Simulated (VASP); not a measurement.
**Run report: ZnO, geometry relaxation (part 2 of 4)**

ZnO (4 atoms in the cell); Kohn-Sham DFT of a periodic cell, LDA, VASP PAW LDA potentials, recommended, no spin polarisation (VASP 6.6.1); cutoff 350 eV, 6×6×4 k-mesh, Gaussian smearing of 0.02 eV. The structure derives from an entry of the Crystallography Open Database.

Geometry of the input (Å; fractional positions):
```
3.2493  0.0000  0.0000
-1.6247  2.8140  0.0000
0.0000  0.0000  5.2057
Zn 0.3333  0.6667  0.5000
Zn 0.6667  0.3333  0.0000
O  0.6667  0.3333  0.3790
O  0.3333  0.6667  0.8790
```

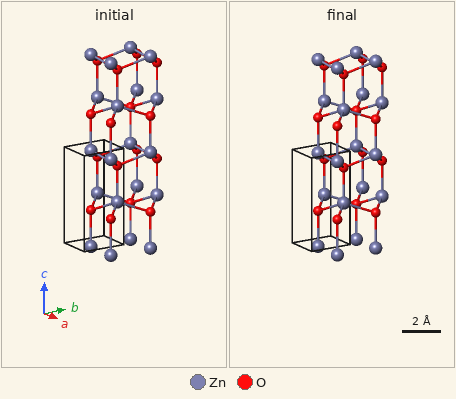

Figure 1. Before (left) and after (right) the relaxation, at one scale (ball-and-stick view of the cell of the calculation, repeated 2 × 2 × 2, seen slightly off an axis). No atom moves by more than 0.005 Å relative to the cell. Cell: a = b 3.249 → 3.146 Å (−3.2 %), c 5.206 → 5.068 Å (−2.7 %). Volume −8.7 %. Among the contacts that change: Zn1–O3 1.979 → 1.916 Å, Zn1–O4 1.973 → 1.922 Å. The space group stays P6_3mc (No. 186). After 21 geometry steps the energy has fallen by 0.264 eV per cell of the calculation. The largest force component goes from 0.055 to 0.00068 eV/Å. (Atoms are counted from 1 in the order of the input.)

### Parts of OUTCAR
```
SYSTEM = ZnO
   PREC = Accurate
   ENCUT = 350
   EDIFF = 1E-7
   ISMEAR = 0
   LREAL = .FALSE.
   LASPH = .TRUE.
   NELM = 100
   ISIF = 3
   GGA = CA
   IBRION = 2
   NSW = 80
   EDIFFG = -0.002

 ion  position               nearest neighbor table
   1  0.333  0.667  0.500-   4 1.97   3 1.98   3 1.98   3 1.98
   2  0.667  0.333  0.000-   3 1.97   4 1.98   4 1.98   4 1.98
   3  0.667  0.333  0.379-   2 1.97   1 1.98   1 1.98   1 1.98
   4  0.333  0.667  0.879-   1 1.97   2 1.98   2 1.98   2 1.98

  LATTYP: Found a hexagonal cell.
 ALAT       =     3.2493080000
 C/A-ratio  =     1.6020977390

  Lattice vectors:

 A1 = (   3.2493080000,   0.0000000000,   0.0000000000)
 A2 = (  -1.6246540000,   2.8139832700,   0.0000000000)
 A3 = (   0.0000000000,   0.0000000000,   5.2057090000)

Analysis of symmetry for initial positions (statically):
=====================================================================
 Subroutine PRICEL returns:
 Original cell was already a primitive cell.

 Routine SETGRP: Setting up the symmetry group for a
 hexagonal supercell.

 Subroutine GETGRP returns: Found 12 space group operations
 (whereof  6 operations were pure point group operations)
 out of a pool of 24 trial point group operations.

The static configuration has the point symmetry C_3v.
 The point group associated with its full space group is C_6v.

Analysis of symmetry for dynamics (positions and initial velocities):
=====================================================================
 Subroutine PRICEL returns:
 Original cell was already a primitive cell.

 Routine SETGRP: Setting up the symmetry group for a
 hexagonal supercell.

 Subroutine GETGRP returns: Found 12 space group operations
 (whereof  6 operations were pure point group operations)
 out of a pool of 24 trial point group operations.

The dynamic configuration has the point symmetry C_3v.
 The point group associated with its full space group is C_6v.

 Subroutine INISYM returns: Found 12 space group operations
 (whereof  6 operations are pure point group operations),
 and found     1 'primitive' translations

----------------------------------------------------------------------------------------

                                     Primitive cell

  volume of cell :      47.5984

  direct lattice vectors                    reciprocal lattice vectors
     3.249308000  0.000000000  0.000000000     0.307757836  0.177684070  0.000000000
    -1.624654000  2.813983270  0.000000000     0.000000000  0.355368140  0.000000000
     0.000000000  0.000000000  5.205709000     0.000000000  0.000000000  0.192096792

  length of vectors
     3.249308000  3.249307998  5.205709000     0.355368140  0.355368140  0.192096792

  position of ions in fractional coordinates (direct lattice)
     0.333333330  0.666666670  0.500000000
     0.666666670  0.333333330  0.000000000
     0.666666670  0.333333330  0.379010000
     0.333333330  0.666666670  0.879010000

  ion indices of the primitive-cell ions
   primitive index   ion index
                 1           1
                 2           2
                 3           3
                 4           4

----------------------------------------------------------------------------------------

 KPOINTS: regular mesh

Automatic generation of k-mesh.
 Grid dimensions read from file:
 generate k-points for:    6    6    4

 Generating k-lattice:

  Cartesian coordinates                     Fractional coordinates (reciprocal lattice)
     0.051292973  0.029614012  0.000000000     0.166666667  0.000000000  0.000000000
     0.000000000  0.059228023  0.000000000     0.000000000  0.166666667  0.000000000
     0.000000000  0.000000000  0.048024198     0.000000000  0.000000000  0.250000000

  Length of vectors
     0.059228023  0.059228023  0.048024198

  Shift w.r.t. Gamma in fractional coordinates (k-lattice)
     0.000000000  0.000000000  0.000000000

 Subroutine IBZKPT returns following result:
 ===========================================

 Found     21 irreducible k-points:

 Following reciprocal coordinates:
            Coordinates               Weight
  0.000000  0.000000  0.000000      1.000000
  0.166667  0.000000  0.000000      6.000000
  0.333333  0.000000  0.000000      6.000000
  0.500000  0.000000  0.000000      3.000000
  0.166667  0.166667  0.000000      6.000000
  0.333333  0.166667  0.000000     12.000000
  0.333333  0.333333  0.000000      2.000000
  0.000000  0.000000  0.250000      2.000000
  0.166667  0.000000  0.250000     12.000000
  0.333333  0.000000  0.250000     12.000000
  0.500000  0.000000  0.250000      6.000000
  0.166667  0.166667  0.250000     12.000000
  0.333333  0.166667  0.250000     24.000000
  0.333333  0.333333  0.250000      4.000000
  0.000000  0.000000  0.500000      1.000000
  0.166667  0.000000  0.500000      6.000000
  0.333333  0.000000  0.500000      6.000000
  0.500000  0.000000  0.500000      3.000000
  0.166667  0.166667  0.500000      6.000000
  0.333333  0.166667  0.500000     12.000000
  0.333333  0.333333  0.500000      2.000000
   k-points           NKPTS =     21   k-points in BZ     NKDIM =     21   number of bands    NBANDS=     22
   number of dos      NEDOS =    301   number of ions     NIONS =      4
   total plane-waves  NPLWV =  12800
   dimension x,y,z NGX =    20 NGY =   20 NGZ =   32
   dimension x,y,z NGXF=    40 NGYF=   40 NGZF=   64
   ions per type =               2   2
   NGX,Y,Z   is equivalent  to a cutoff of  10.23, 10.23, 10.22 a.u.
   NGXF,Y,Z  is equivalent  to a cutoff of  20.47, 20.47, 20.44 a.u.
 SYSTEM =  ZnO
   PREC   = accura    normal or accurate (medium, high low for compatibility)
   ISTART =      0    job   : 0-new  1-cont  2-samecut
   ICHARG =      2    charge: 1-file 2-atom 10-const
   ISPIN  =      1    spin polarized calculation?
   LNONCOLLINEAR =      F non collinear calculations
   LSORBIT =      F    spin-orbit coupling
   LASPH  =      T    aspherical Exc in radial PAW
   ENCUT  =  350.0 eV  25.72 Ry    5.07 a.u.   4.96  4.96  7.94*2*pi/ulx,y,z
   NELM   =    100;   NELMIN=  2; NELMDL= -5     # of ELM steps
   EDIFF  = 0.1E-06   stopping-criterion for ELM
   LREAL  =      F    real-space projection
   EDIFFG = -.2E-02   stopping-criterion for IOM
   NSW    =     80    number of steps for IOM
   IBRION =      2    ionic relax: 0-MD 1-quasi-New 2-CG
   NFREE  =      1    steps in history (QN), initial steepest desc. (CG)
   ISIF   =      3    stress and relaxation
   ISYM   =      2    0-nonsym 1-usesym 2-fastsym
   POTIM  = 0.5000    time-step for ionic-motion
   TEBEG  =    0.0;   TEEND  =   0.0 temperature during run
   PSTRESS=    0.0 pullay stress
   NELECT =      36.0000    total number of electrons
   NUPDOWN=      -1.0000    fix difference up-down
   EMIN   =  10.00;   EMAX   =-10.00  energy-range for DOS
   EFERMI =   0.00;   METHOD = LEGACY
   ISMEAR =     0;   SIGMA  =   0.02  broadening in eV -4-tet -1-fermi 0-gaus
   EFERMI_NEDOS =   21; number of points for ismear=-14 and -15
   IALGO  =     68    algorithm
   IMIX   =      4    mixing-type and parameters
     AMIX     =   0.40;   BMIX     =  1.00
     AMIX_MAG =   1.60;   BMIX_MAG =  1.00
  volume/ion in A,a.u.               =      11.90        80.30
  Fermi-wavevector in a.u.,A,eV,Ry     =   1.491574  2.818667 30.270160  2.224794
  Thomas-Fermi vector in A             =   2.604212
   LORBIT       =      0    0 simple, 1 ext, 2 COOP (PROOUT), +10 PAW based schemes
   GGA     = CA    functional components
   LHFCALC =     F    Hartree Fock is set to
   AEXX    =    0.0000 exact exchange contribution
   IVDW    =     0    specifies the selected vdW correction
   LEPSILON=     F    determine dielectric tensor
   LRPA    =     F    only Hartree local field effects (RPA)
 conjugate gradient relaxation of ions
 non-spin polarized calculation
 RMM-DIIS sequential band-by-band and
 Gauss-broadening in eV      SIGMA  =   0.02
  energy-cutoff  :      350.00
  volume of cell :       47.60
 maximum number of plane-waves:       732
 NGX is ok and might be reduce to    20
   NGX =  9   NGY =  9   NGZ = 15

--------------------------------------- Ionic step        1  -------------------------------------------

 number of electron      35.9999964 magnetization

 Free energy of the ion-electron system (eV)
  ---------------------------------------------------
  ext. energy  EPLUGINS =         0.00000000
  ---------------------------------------------------
  free energy    TOTEN  =       -21.19994007 eV

  energy without entropy =      -21.19994007  energy(sigma->0) =      -21.19994007

------------------------ aborting loop because EDIFF is reached ----------------------------------------

  FORCE on cell =-STRESS in cart. coord.  units (eV):
  Direction    XX          YY          ZZ          XY          YZ          ZX
  --------------------------------------------------------------------------------------
  -------------------------------------------------------------------------------------
  Total       -5.8284413     -5.8284413     -5.3067058      0.0000000      0.0000000      0.0000000
  in kB     -196.1872294   -196.1872290   -178.6254405      0.0000000      0.0000000      0.0000000
  external PRESSURE =    -190.3332996 kB  Pullay stress =       0.0000000 kB

 VOLUME and BASIS-vectors are now :
 -----------------------------------------------------------------------------
  energy-cutoff  :      350.00
  volume of cell :       47.60
      direct lattice vectors                 reciprocal lattice vectors
     3.249308000  0.000000000  0.000000000     0.307757836  0.177684070  0.000000000
    -1.624654000  2.813983270  0.000000000     0.000000000  0.355368140  0.000000000
     0.000000000  0.000000000  5.205709000     0.000000000  0.000000000  0.192096792

 POSITION                                       TOTAL-FORCE (eV/Angst)
 -----------------------------------------------------------------------------------
     -0.00000      1.87599      2.60285        -0.000000     -0.000000     -0.054882
      1.62465      0.93799      0.00000        -0.000000      0.000000     -0.054882
      1.62465      0.93799      1.97302         0.000000      0.000000      0.054882
     -0.00000      1.87599      4.57587        -0.000000      0.000000      0.054882
 -----------------------------------------------------------------------------------
    total drift:                                0.000004     -0.000002      0.002288

  FREE ENERGIE OF THE ION-ELECTRON SYSTEM (eV)
  ---------------------------------------------------
  free  energy   TOTEN  =       -21.1999400657 eV

  energy  without entropy=      -21.1999400657  energy(sigma->0) =      -21.19994007

--------------------------------------- Ionic step        2  -------------------------------------------

 number of electron      36.0000001 magnetization

------------------------ aborting loop because EDIFF is reached ----------------------------------------

  FORCE on cell =-STRESS in cart. coord.  units (eV):
  Direction    XX          YY          ZZ          XY          YZ          ZX
  --------------------------------------------------------------------------------------
  -------------------------------------------------------------------------------------
  Total        8.6466240      8.6466240      8.2954124      0.0000000      0.0000000     -0.0000000
  in kB      359.7490730    359.7490724    345.1366606      0.0000000      0.0000000     -0.0000000
  external PRESSURE =     354.8782687 kB  Pullay stress =       0.0000000 kB

 VOLUME and BASIS-vectors are now :
 -----------------------------------------------------------------------------
  energy-cutoff  :      350.00
  volume of cell :       38.51
      direct lattice vectors                 reciprocal lattice vectors
     3.020898317  0.000000000  0.000000000     0.331027362  0.191118737 -0.000000000
    -1.510449158  2.616174683 -0.000000000     0.000000000  0.382237473 -0.000000000
     0.000000000  0.000000000  4.872531168    -0.000000000  0.000000000  0.205232140

 POSITION                                       TOTAL-FORCE (eV/Angst)
 -----------------------------------------------------------------------------------
     -0.00000      1.74412      2.43379        -0.000000      0.000000      0.080476
      1.51045      0.87206      4.87005         0.000000      0.000000      0.080476
      1.51045      0.87206      1.84922         0.000000     -0.000000     -0.080476
     -0.00000      1.74412      4.28548        -0.000000     -0.000000     -0.080476
 -----------------------------------------------------------------------------------
    total drift:                                0.000005      0.000001     -0.001401

  FREE ENERGIE OF THE ION-ELECTRON SYSTEM (eV)
  ---------------------------------------------------
  free  energy   TOTEN  =       -20.9641311745 eV

  energy  without entropy=      -20.9641311745  energy(sigma->0) =      -20.96413117

--------------------------------------- Ionic step        3  -------------------------------------------

 number of electron      36.0000031 magnetization

------------------------ aborting loop because EDIFF is reached ----------------------------------------

  FORCE on cell =-STRESS in cart. coord.  units (eV):
  Direction    XX          YY          ZZ          XY          YZ          ZX
  --------------------------------------------------------------------------------------
  -------------------------------------------------------------------------------------
  Total       -0.2490166     -0.2490166      0.0065496      0.0000000     -0.0000000      0.0000000
  in kB       -9.1614955     -9.1614955      0.2409643      0.0000000     -0.0000000      0.0000000
  external PRESSURE =      -6.0273422 kB  Pullay stress =       0.0000000 kB

 VOLUME and BASIS-vectors are now :
 -----------------------------------------------------------------------------
  energy-cutoff  :      350.00
  volume of cell :       43.55
      direct lattice vectors                 reciprocal lattice vectors
     3.151490411  0.000000000  0.000000000     0.317310183  0.183199120 -0.000000000
    -1.575745206  2.729270753 -0.000000000     0.000000000  0.366398240 -0.000000000
     0.000000000  0.000000000  5.063023928    -0.000000000  0.000000000  0.197510423

 POSITION                                       TOTAL-FORCE (eV/Angst)
 -----------------------------------------------------------------------------------
     -0.00000      1.81951      2.53051         0.000000     -0.000000     -0.031471
      1.57575      0.90976      5.06202        -0.000000      0.000000     -0.031471
      1.57575      0.90976      1.91994        -0.000000      0.000000      0.031471
     -0.00000      1.81951      4.45145         0.000000     -0.000000      0.031471
 -----------------------------------------------------------------------------------
    total drift:                                0.000003     -0.000003     -0.000749

  FREE ENERGIE OF THE ION-ELECTRON SYSTEM (eV)
  ---------------------------------------------------
  free  energy   TOTEN  =       -21.4633445352 eV

  energy  without entropy=      -21.4633445352  energy(sigma->0) =      -21.46334454

[... ionic steps 4 to 19 ...]

--------------------------------------- Ionic step       20  -------------------------------------------

 number of electron      36.0000026 magnetization

------------------------ aborting loop because EDIFF is reached ----------------------------------------
```

(Continued in part 3 of 4.)

Run time: the LDA cell relaxation behind this (4 atoms in its input) took 35 s of wall time on 4 MPI ranks of AMD EPYC 7R13 (Zen 3). Launch command: `mpirun -np 4 vasp_std > vasp.out`. The host was shared, so the time is rough.

A closer look at the VASP input:

There is a fault in the input of the VASP run above. ENCUT = 350 eV lies below the default cutoff (ENMAX) of the O potential. An incomplete basis shows most in the stress, where it acts as a false pressure (Pulay stress), and so also in a relaxed cell. The usual choice for stresses is about 1.3 times the largest ENMAX.

The run was repeated with this line in the INCAR, and nothing else changed:

```
ENCUT = 520
```

|  | first run | second run |
| --- | --- | --- |
| relaxed volume per atom (Å³) | 10.86 | 11.42 |
| relaxed length of the first cell vector (Å) | 3.146 | 3.196 |
| relaxed length of the third cell vector (Å) | 5.068 | 5.164 |
| gap on the k mesh (eV) | 0.87 | 0.80 |

With the change the relaxed volume per atom grows by 0.56 Å³ (5.2 %) and the gap falls by 0.07 eV. As far as this setting goes, the second run's values are the better ones. The other settings and the input cell are as before, and weren't tested.

Both runs used VASP 6.6.1, the later one in a build with local bug fixes that don't change this comparison. The second took 78 s on one core of an Intel Xeon 6975P-C, on a shared host.
